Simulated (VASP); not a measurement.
**Geometry relaxation, with input and output: AlSiCN (part 4 of 5)**

Continued. System: AlSiCN (interface cell, 16 atoms in the cell). Method: Kohn-Sham DFT of a periodic cell, LDA, VASP PAW LDA potentials, recommended, no spin polarisation (VASP 6.6.1); cutoff 220 eV, 3×2×1 k-mesh, Gaussian smearing of 0.05 eV. 

Geometry of the input (Å; fractional positions):
```
3.1023  0.0000  0.0000
0.0000  5.0257  0.0000
0.0000  0.0000  10.7470
Al 0.0000  0.0000  0.1685
Al 0.5000  0.0000  0.4213
Al 0.5000  0.5000  0.0843
Al 0.0000  0.5000  0.3370
N  0.0000  0.6220  0.1685
N  0.5000  0.6220  0.4213
N  0.5000  0.1220  0.0843
N  0.0000  0.1220  0.3370
Si 0.0000  0.0000  0.6704
Si 0.5000  0.0000  0.9176
Si 0.5000  0.5000  0.5880
Si 0.0000  0.5000  0.8352
C  0.0000  0.6220  0.6704
C  0.5000  0.6220  0.9176
C  0.5000  0.1220  0.5880
C  0.0000  0.1220  0.8352
```

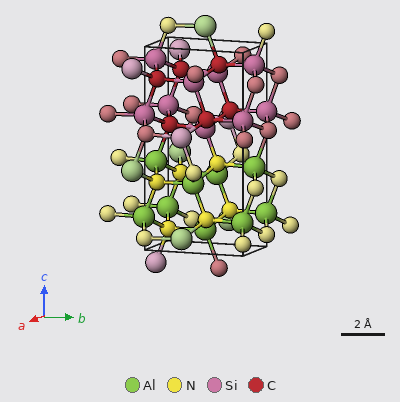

*The geometry at step 4, counting from 0 (ball-and-stick view of the cell of the calculation, seen slightly off an axis; neighbours outside the cell are drawn fainter).*

### Parts of OUTCAR, continued
```
 k-point     2 :       0.3333    0.0000    0.0000
  band No.  band energies     occupation
      1      -7.6524      2.00000
      2      -7.1499      2.00000
      3      -6.2758      2.00000
      4      -5.8446      2.00000
      5      -5.0559      2.00000
      6      -3.1034      2.00000
      7      -2.1481      2.00000
      8      -1.9240      2.00000
      9       0.8640      2.00000
     10       1.1188      2.00000
     11       1.6720      2.00000
     12       1.8588      2.00000
     13       2.4303      2.00000
     14       2.5289      2.00000
     15       2.6259      2.00000
     16       2.8496      2.00000
     17       3.1486      2.00000
     18       3.2448      2.00000
     19       3.7182      2.00000
     20       4.2990      2.00000
     21       4.4653      2.00000
     22       4.5989      2.00000
     23       4.7762      2.00000
     24       5.3172      2.00000
     25       5.5862      2.00000
     26       5.9386      2.00000
     27       5.9643      2.00000
     28       6.0679      2.00000
     29       6.9385      2.00000
     30       7.0180      2.00000
     31       7.7215      2.00000
     32       7.7345      2.00000
     33      11.1887      0.00000
     34      13.2773      0.00000
     35      13.2819      0.00000
     36      13.9295      0.00000
     37      13.9347      0.00000
     38      14.3976      0.00000
     39      14.9375      0.00000
     40      16.4210      0.00000
     41      16.5312      0.00000
     42      16.5898      0.00000
     43      17.0375      0.00000
     44      17.1457      0.00000

 k-point     3 :       0.0000    0.5000    0.0000
  band No.  band energies     occupation
      1      -7.9202      2.00000
      2      -7.9202      2.00000
      3      -6.7670      2.00000
      4      -6.7670      2.00000
      5      -5.2884      2.00000
      6      -5.2884      2.00000
      7      -3.2849      2.00000
      8      -3.2849      2.00000
      9       0.9860      2.00000
     10       0.9860      2.00000
     11       3.0152      2.00000
     12       3.0152      2.00000
     13       3.6281      2.00000
     14       3.6281      2.00000
     15       4.1786      2.00000
     16       4.1786      2.00000
     17       5.1297      2.00000
     18       5.1297      2.00000
     19       5.2238      2.00000
     20       5.2238      2.00000
     21       5.5575      2.00000
     22       5.5575      2.00000
     23       5.9923      2.00000
     24       5.9923      2.00000
     25       6.2211      2.00000
     26       6.2211      2.00000
     27       6.2902      2.00000
     28       6.2902      2.00000
     29       7.4604      2.00000
     30       7.4604      2.00000
     31       8.3455      2.00000
     32       8.3455      2.00000
     33      11.7894      0.00000
     34      11.7894      0.00000
     35      13.1762      0.00000
     36      13.1762      0.00000
     37      13.3780      0.00000
     38      13.3780      0.00000
     39      14.7328      0.00000
     40      14.7328      0.00000
     41      15.5157      0.00000
     42      15.5157      0.00000
     43      16.4385      0.00000
     44      16.4385      0.00000

 k-point     4 :       0.3333    0.5000    0.0000
  band No.  band energies     occupation
      1      -7.1890      2.00000
      2      -7.1890      2.00000
      3      -6.2647      2.00000
      4      -6.2647      2.00000
      5      -4.0677      2.00000
      6      -4.0677      2.00000
      7      -2.5474      2.00000
      8      -2.5474      2.00000
      9       0.8987      2.00000
     10       0.8987      2.00000
     11       1.4779      2.00000
     12       1.4779      2.00000
     13       2.0840      2.00000
     14       2.0840      2.00000
     15       2.8005      2.00000
     16       2.8005      2.00000
     17       3.0951      2.00000
     18       3.0951      2.00000
     19       5.0423      2.00000
     20       5.0423      2.00000
     21       5.4358      2.00000
     22       5.4358      2.00000
     23       5.6175      2.00000
     24       5.6175      2.00000
     25       5.8655      2.00000
     26       5.8655      2.00000
     27       6.3474      2.00000
     28       6.3474      2.00000
     29       6.8126      2.00000
     30       6.8126      2.00000
     31       7.4057      2.00000
     32       7.4057      2.00000
     33      12.7580      0.00000
     34      12.7581      0.00000
     35      12.9275      0.00000
     36      12.9275      0.00000
     37      14.1912      0.00000
     38      14.1912      0.00000
     39      14.4508      0.00000
     40      14.4508      0.00000
     41      14.6177      0.00000
     42      14.6177      0.00000
     43      16.1904      0.00000
     44      16.1904      0.00000

------------------------ aborting loop because EDIFF is reached ----------------------------------------

  FORCE on cell =-STRESS in cart. coord.  units (eV):
  Direction    XX          YY          ZZ          XY          YZ          ZX
  --------------------------------------------------------------------------------------
  -------------------------------------------------------------------------------------
  Total      -32.1321299    -38.9690859      0.0274392      0.0000000      0.0000000      0.0000000
  in kB     -336.5523239   -408.1626848      0.2873987      0.0000000      0.0000000      0.0000000
  external PRESSURE =    -248.1425367 kB  Pullay stress =       0.0000000 kB

 VOLUME and BASIS-vectors are now :
 -----------------------------------------------------------------------------
  energy-cutoff  :      220.00
  volume of cell :      152.97
      direct lattice vectors                 reciprocal lattice vectors
     3.102283542  0.000000000  0.000000000     0.322343199  0.000000000  0.000000000
     0.000000000  5.025699339  0.000000000     0.000000000  0.198977283  0.000000000
     0.000000000  0.000000000  9.811140845     0.000000000  0.000000000  0.101924946

 POSITION                                       TOTAL-FORCE (eV/Angst)
 -----------------------------------------------------------------------------------
      0.00000      4.92364      1.62443         0.000000     -0.009294     -0.000007
      1.55114      4.97214      4.10277         0.000000      0.001244     -0.009790
      1.55114      2.45929      0.85742         0.000000      0.001244      0.009790
      0.00000      2.41079      3.33576         0.000000     -0.009294      0.000007
      0.00000      3.06809      1.64805         0.000000     -0.002921      0.009392
      1.55114      3.07854      4.08686         0.000000      0.000937      0.010558
      1.55114      0.56569      0.87333         0.000000      0.000937     -0.010558
      0.00000      0.55524      3.31214         0.000000     -0.002921     -0.009392
      0.00000      0.06361      6.57828         0.000000     -0.000470     -0.006818
      1.55114      0.02165      9.01413         0.000000      0.006237      0.008326
      1.55114      2.53450      5.75720         0.000000      0.006237     -0.008326
      0.00000      2.57646      8.19305         0.000000     -0.000470      0.006818
      0.00000      3.21138      6.46800         0.000000      0.003285      0.014369
      1.55114      3.21628      8.92343         0.000000      0.000981      0.001416
      1.55114      0.70343      5.84791         0.000000      0.000981     -0.001416
      0.00000      0.69853      8.30333         0.000000      0.003285     -0.014369
 -----------------------------------------------------------------------------------
    total drift:                                0.000000     -0.002456     -0.000117

  FREE ENERGIE OF THE ION-ELECTRON SYSTEM (eV)
  ---------------------------------------------------
  free  energy   TOTEN  =      -133.2106798470 eV

  energy  without entropy=     -133.2106798470  energy(sigma->0) =     -133.21067985

 reached required accuracy - stopping structural energy minimisation
```

### CONTCAR
```
AlSiCN
   1.00000000000000
     3.1022835424999999    0.0000000000000000    0.0000000000000000
     0.0000000000000000    5.0256993388000000    0.0000000000000000
     0.0000000000000000    0.0000000000000000    9.8111408446761690
  Al              N               Si              C
     4     4     4     4
Direct
     0.0000000000000000    0.9796933526808072    0.1655703815243392
     0.5000000000000000    0.9893424864519657    0.4181743829157469
     0.5000000000000000    0.4893424864519655    0.0873927457842541
     0.0000000000000000    0.4796933526808068    0.3399967472756565
     0.0000000000000000    0.6104807977319745    0.1679777469038493
     0.5000000000000000    0.6125603186083055    0.4165528575306882
     0.5000000000000000    0.1125603186083055    0.0890142711693128
     0.0000000000000000    0.1104807977319744    0.3375893818961465
     0.0000000000000000    0.0126567734125496    0.6704913217761836
     0.5000000000000000    0.0043077112704760    0.9187647737024245
     0.5000000000000000    0.5043077112704761    0.5868023550975783
     0.0000000000000000    0.5126567734125498    0.8350758069238173
     0.0000000000000000    0.6389922398136586    0.6592506490469607
     0.5000000000000000    0.6399663200302625    0.9095196463140948
     0.5000000000000000    0.1399663200302625    0.5960474824859080
     0.0000000000000000    0.1389922398136589    0.8463164796530402

  0.00000000E+00  0.00000000E+00  0.00000000E+00
  0.00000000E+00  0.00000000E+00  0.00000000E+00
  0.00000000E+00  0.00000000E+00  0.00000000E+00
  0.00000000E+00  0.00000000E+00  0.00000000E+00
  0.00000000E+00  0.00000000E+00  0.00000000E+00
  0.00000000E+00  0.00000000E+00  0.00000000E+00
  0.00000000E+00  0.00000000E+00  0.00000000E+00
  0.00000000E+00  0.00000000E+00  0.00000000E+00
  0.00000000E+00  0.00000000E+00  0.00000000E+00
  0.00000000E+00  0.00000000E+00  0.00000000E+00
  0.00000000E+00  0.00000000E+00  0.00000000E+00
  0.00000000E+00  0.00000000E+00  0.00000000E+00
  0.00000000E+00  0.00000000E+00  0.00000000E+00
  0.00000000E+00  0.00000000E+00  0.00000000E+00
  0.00000000E+00  0.00000000E+00  0.00000000E+00
  0.00000000E+00  0.00000000E+00  0.00000000E+00
```

### Trajectory as extended XYZ (Å, eV, eV/Å), 23 frames, from step=0 to step=22
```
16
Lattice="3.1023 0.0000 0.0000 0.0000 5.0257 0.0000 0.0000 0.0000 10.7470" Properties=species:S:1:pos:R:3:forces:R:3 step=0 energy=-130.53578
Al    0.0000    0.0000    1.8111    0.0000  -0.0858   0.2789
Al    1.5511    0.0000    4.5278    0.0000   0.1338  -0.8582
Al    1.5511    2.5128    0.9056    0.0000   0.1338   0.8582
Al    0.0000    2.5128    3.6222    0.0000  -0.0858  -0.2789
N     0.0000    3.1260    1.8111    0.0000  -0.1994   0.7188
N     1.5511    3.1260    4.5278    0.0000  -0.6824   0.9746
N     1.5511    0.6131    0.9056    0.0000  -0.6824  -0.9746
N     0.0000    0.6131    3.6222    0.0000  -0.1994  -0.7188
Si    0.0000    0.0000    7.2045    0.0000   0.2270  -0.5580
Si    1.5511    0.0000    9.8614    0.0000  -0.2688   0.4414
Si    1.5511    2.5128    6.3189    0.0000  -0.2688  -0.4414
Si    0.0000    2.5128    8.9758    0.0000   0.2270   0.5580
C     0.0000    3.1260    7.2045    0.0000   0.1610  -1.0522
C     1.5511    3.1260    9.8614    0.0000   0.7146  -1.4798
C     1.5511    0.6131    6.3189    0.0000   0.7146   1.4798
C     0.0000    0.6131    8.9758    0.0000   0.1610   1.0522
16
Lattice="3.1023 0.0000 0.0000 0.0000 5.0257 0.0000 0.0000 0.0000 9.0765" Properties=species:S:1:pos:R:3:forces:R:3 step=1 energy=-128.99064
Al    0.0000    5.0216    1.5409    0.0000  -2.6731  -5.9772
Al    1.5511    0.0065    3.7890    0.0000  -1.6093  -2.2283
Al    1.5511    2.5193    0.7998    0.0000  -1.6093   2.2283
Al    0.0000    2.5087    3.0478    0.0000  -2.6731   5.9772
N     0.0000    3.1164    1.5589    0.0000   2.5765  -4.7699
N     1.5511    3.0931    3.8637    0.0000   2.2973  -6.3345
N     1.5511    0.5802    0.7251    0.0000   2.2973   6.3345
N     0.0000    0.6035    3.0299    0.0000   2.5765   4.7699
Si    0.0000    0.0109    6.0619    0.0000  -1.5594  -2.3324
Si    1.5511    5.0127    8.3465    0.0000  -2.1558  -5.2806
Si    1.5511    2.4999    5.3187    0.0000  -2.1558   5.2806
Si    0.0000    2.5238    7.6033    0.0000  -1.5594   2.3324
C     0.0000    3.1338    6.0418    0.0000   1.4486  -3.6528
C     1.5511    3.1605    8.2682    0.0000   1.6752  -1.9955
C     1.5511    0.6476    5.3970    0.0000   1.6752   1.9955
C     0.0000    0.6209    7.6234    0.0000   1.4486   3.6528
16
Lattice="3.1023 0.0000 0.0000 0.0000 5.0257 0.0000 0.0000 0.0000 10.0067" Properties=species:S:1:pos:R:3:forces:R:3 step=2 energy=-132.69055
Al    0.0000    5.0239    1.6906    0.0000  -0.7060  -1.1334
Al    1.5511    0.0029    4.2028    0.0000  -0.5388  -1.3847
Al    1.5511    2.5157    0.8563    0.0000  -0.5388   1.3847
Al    0.0000    2.5110    3.3685    0.0000  -0.7060   1.1334
N     0.0000    3.1217    1.6974    0.0000   0.4682  -0.4710
N     1.5511    3.1114    4.2308    0.0000   0.0668  -0.6297
N     1.5511    0.5985    0.8283    0.0000   0.0668   0.6297
N     0.0000    0.6089    3.3617    0.0000   0.4682   0.4710
Si    0.0000    0.0049    6.6998    0.0000  -0.3477  -1.0317
Si    1.5511    5.0200    9.1889    0.0000  -0.5379  -0.6101
Si    1.5511    2.5071    5.8769    0.0000  -0.5379   0.6101
Si    0.0000    2.5177    8.3661    0.0000  -0.3477   1.0317
C     0.0000    3.1294    6.6922    0.0000   0.5827  -1.8710
C     1.5511    3.1413    9.1595    0.0000   1.0125  -1.6815
C     1.5511    0.6284    5.9063    0.0000   1.0125   1.6815
C     0.0000    0.6166    8.3736    0.0000   0.5827   1.8710
16
Lattice="3.1023 0.0000 0.0000 0.0000 5.0257 0.0000 0.0000 0.0000 9.9577" Properties=species:S:1:pos:R:3:forces:R:3 step=3 energy=-132.70267
Al    0.0000    5.0237    1.6827    0.0000  -0.7678  -1.2907
Al    1.5511    0.0031    4.1810    0.0000  -0.5874  -1.4152
Al    1.5511    2.5159    0.8533    0.0000  -0.5874   1.4152
Al    0.0000    2.5109    3.3516    0.0000  -0.7678   1.2907
N     0.0000    3.1214    1.6901    0.0000   0.5362  -0.6058
N     1.5511    3.1104    4.2115    0.0000   0.1384  -0.8133
N     1.5511    0.5976    0.8228    0.0000   0.1384   0.8133
N     0.0000    0.6086    3.3442    0.0000   0.5362   0.6058
Si    0.0000    0.0052    6.6662    0.0000  -0.3972  -1.0710
Si    1.5511    5.0196    9.1445    0.0000  -0.5776  -0.7468
Si    1.5511    2.5067    5.8475    0.0000  -0.5776   0.7468
Si    0.0000    2.5180    8.3259    0.0000  -0.3972   1.0710
C     0.0000    3.1297    6.6580    0.0000   0.6169  -1.9367
C     1.5511    3.1423    9.1126    0.0000   1.0385  -1.6845
C     1.5511    0.6294    5.8795    0.0000   1.0385   1.6845
C     0.0000    0.6168    8.3341    0.0000   0.6169   1.9367
16
Lattice="3.1023 0.0000 0.0000 0.0000 5.0257 0.0000 0.0000 0.0000 9.7906" Properties=species:S:1:pos:R:3:forces:R:3 step=4 energy=-132.95938
Al    0.0000    4.9900    1.6017    0.0000   0.1205   0.0429
Al    1.5511    5.0044    4.0446    0.0000   0.0709   1.0654
Al    1.5511    2.4915    0.9052    0.0000   0.0709  -1.0654
Al    0.0000    2.4771    3.3481    0.0000   0.1205  -0.0429
N     0.0000    3.1431    1.6411    0.0000  -0.3504   0.6191
N     1.5511    3.1115    4.1132    0.0000  -0.0575  -0.2841
N     1.5511    0.5986    0.8366    0.0000  -0.0575   0.2841
N     0.0000    0.6303    3.3087    0.0000  -0.3504  -0.6191
Si    0.0000    5.0154    6.5048    0.0000   0.3900   1.3908
Si    1.5511    4.9927    8.9625    0.0000   0.7219   0.3395
Si    1.5511    2.4798    5.7779    0.0000   0.7219  -0.3395
Si    0.0000    2.5025    8.2355    0.0000   0.3900  -1.3908
C     0.0000    3.1574    6.4565    0.0000  -0.2828   0.6599
C     1.5511    3.1923    8.8776    0.0000  -0.6126   1.2121
C     1.5511    0.6794    5.8628    0.0000  -0.6126  -1.2121
C     0.0000    0.6446    8.2839    0.0000  -0.2828  -0.6599
16
Lattice="3.1023 0.0000 0.0000 0.0000 5.0257 0.0000 0.0000 0.0000 9.8574" Properties=species:S:1:pos:R:3:forces:R:3 step=5 energy=-133.10969
Al    0.0000    5.0035    1.6343    0.0000  -0.2457  -0.4262
Al    1.5511    5.0141    4.0993    0.0000  -0.1304   0.2629
Al    1.5511    2.5013    0.8843    0.0000  -0.1304  -0.2629
Al    0.0000    2.4906    3.3493    0.0000  -0.2457   0.4262
N     0.0000    3.1345    1.6607    0.0000   0.0149   0.1882
N     1.5511    3.1110    4.1526    0.0000   0.0125  -0.4610
N     1.5511    0.5982    0.8310    0.0000   0.0125   0.4610
N     0.0000    0.6216    3.3228    0.0000   0.0149  -0.1882
Si    0.0000    5.0216    6.5695    0.0000   0.1240   0.5814
Si    1.5511    5.0034    9.0353    0.0000   0.1598  -0.0630
Si    1.5511    2.4906    5.8057    0.0000   0.1598   0.0630
Si    0.0000    2.5087    8.2715    0.0000   0.1240  -0.5814
C     0.0000    3.1463    6.5373    0.0000   0.0265  -0.2047
C     1.5511    3.1723    8.9717    0.0000   0.0383   0.2752
C     1.5511    0.6594    5.8693    0.0000   0.0383  -0.2752
C     0.0000    0.6335    8.3037    0.0000   0.0265   0.2047
16
Lattice="3.1023 0.0000 0.0000 0.0000 5.0257 0.0000 0.0000 0.0000 9.8004" Properties=species:S:1:pos:R:3:forces:R:3 step=6 energy=-133.14213
Al    0.0000    4.9912    1.6040    0.0000  -0.1607   0.2237
Al    1.5511    5.0071    4.0810    0.0000  -0.0362  -0.2947
Al    1.5511    2.4943    0.8738    0.0000  -0.0362   0.2947
Al    0.0000    2.4783    3.3508    0.0000  -0.1607  -0.2237
N     0.0000    3.1367    1.6570    0.0000  -0.2555   0.0281
N     1.5511    3.1116    4.1083    0.0000  -0.0214   0.2852
N     1.5511    0.5988    0.8465    0.0000  -0.0214  -0.2852
N     0.0000    0.6238    3.2978    0.0000  -0.2555  -0.0281
Si    0.0000    5.0253    6.5507    0.0000   0.2105  -0.0110
Si    1.5511    5.0078    8.9784    0.0000   0.0988   0.5492
Si    1.5511    2.4949    5.7768    0.0000   0.0988  -0.5492
Si    0.0000    2.5125    8.2045    0.0000   0.2105   0.0110
C     0.0000    3.1495    6.4846    0.0000   0.1951  -0.0266
C     1.5511    3.1776    8.9245    0.0000  -0.0305  -0.2956
C     1.5511    0.6647    5.8307    0.0000  -0.0305   0.2956
C     0.0000    0.6366    8.2706    0.0000   0.1951   0.0266
16
Lattice="3.1023 0.0000 0.0000 0.0000 5.0257 0.0000 0.0000 0.0000 9.8140" Properties=species:S:1:pos:R:3:forces:R:3 step=7 energy=-133.14563
Al    0.0000    4.9941    1.6112    0.0000  -0.1806   0.0705
Al    1.5511    5.0088    4.0854    0.0000  -0.0580  -0.1601
Al    1.5511    2.4959    0.8763    0.0000  -0.0580   0.1601
Al    0.0000    2.4813    3.3504    0.0000  -0.1806  -0.0705
N     0.0000    3.1362    1.6579    0.0000  -0.1901   0.0683
N     1.5511    3.1115    4.1189    0.0000  -0.0152   0.1089
N     1.5511    0.5986    0.8428    0.0000  -0.0152  -0.1089
N     0.0000    0.6233    3.3038    0.0000  -0.1901  -0.0683
Si    0.0000    5.0244    6.5552    0.0000   0.1914   0.1325
Si    1.5511    5.0067    8.9920    0.0000   0.1146   0.4047
Si    1.5511    2.4939    5.7837    0.0000   0.1146  -0.4047
Si    0.0000    2.5116    8.2205    0.0000   0.1914  -0.1325
C     0.0000    3.1487    6.4972    0.0000   0.1532  -0.0676
C     1.5511    3.1763    8.9358    0.0000  -0.0153  -0.1576
C     1.5511    0.6635    5.8399    0.0000  -0.0153   0.1576
C     0.0000    0.6359    8.2785    0.0000   0.1532   0.0676
```

(Continued in part 5 of 5.)

Timing: the LDA cell relaxation behind this (16 atoms in its input) took 24 s on 8 MPI ranks of Intel Xeon Platinum 8488C (Sapphire Rapids). Launch command: `mpirun -np 8 vasp_std > vasp.out`. The host was shared with other jobs.

Follow-up:

There is a fault in the input of the VASP run above. ENCUT = 220 eV lies below the default cutoff (ENMAX) of the N potential. An incomplete basis shows most in the stress, where it acts as a false pressure (Pulay stress), and so also in a relaxed cell. The usual choice for stresses is about 1.3 times the largest ENMAX.

So the calculation was run again with this line in the INCAR, and nothing else changed:

```
ENCUT = 520
```

|  | first run | second run |
| --- | --- | --- |
| relaxed volume per atom (Å³) | 9.56 | 10.31 |
| relaxed length of the third cell vector (Å) | 9.811 | 10.578 |
| gap on the k mesh (eV) | 2.71 | 2.82 |

With the change the relaxed volume per atom grows by 0.75 Å³ (7.8 %) and the gap rises by 0.11 eV. As far as this setting goes, the second run's values are the better ones. The other settings and the input cell are as before, and weren't tested. The table's cell vectors are those of the input file, which needn't be the axes named or drawn above. Both runs hold part of the cell fixed (LATTICE_CONSTRAINTS).

Both runs used VASP 6.6.1, the later one in a build with local bug fixes that don't change this comparison. The second took 142 s on one core of an Intel Xeon 6975P-C, on a shared host.
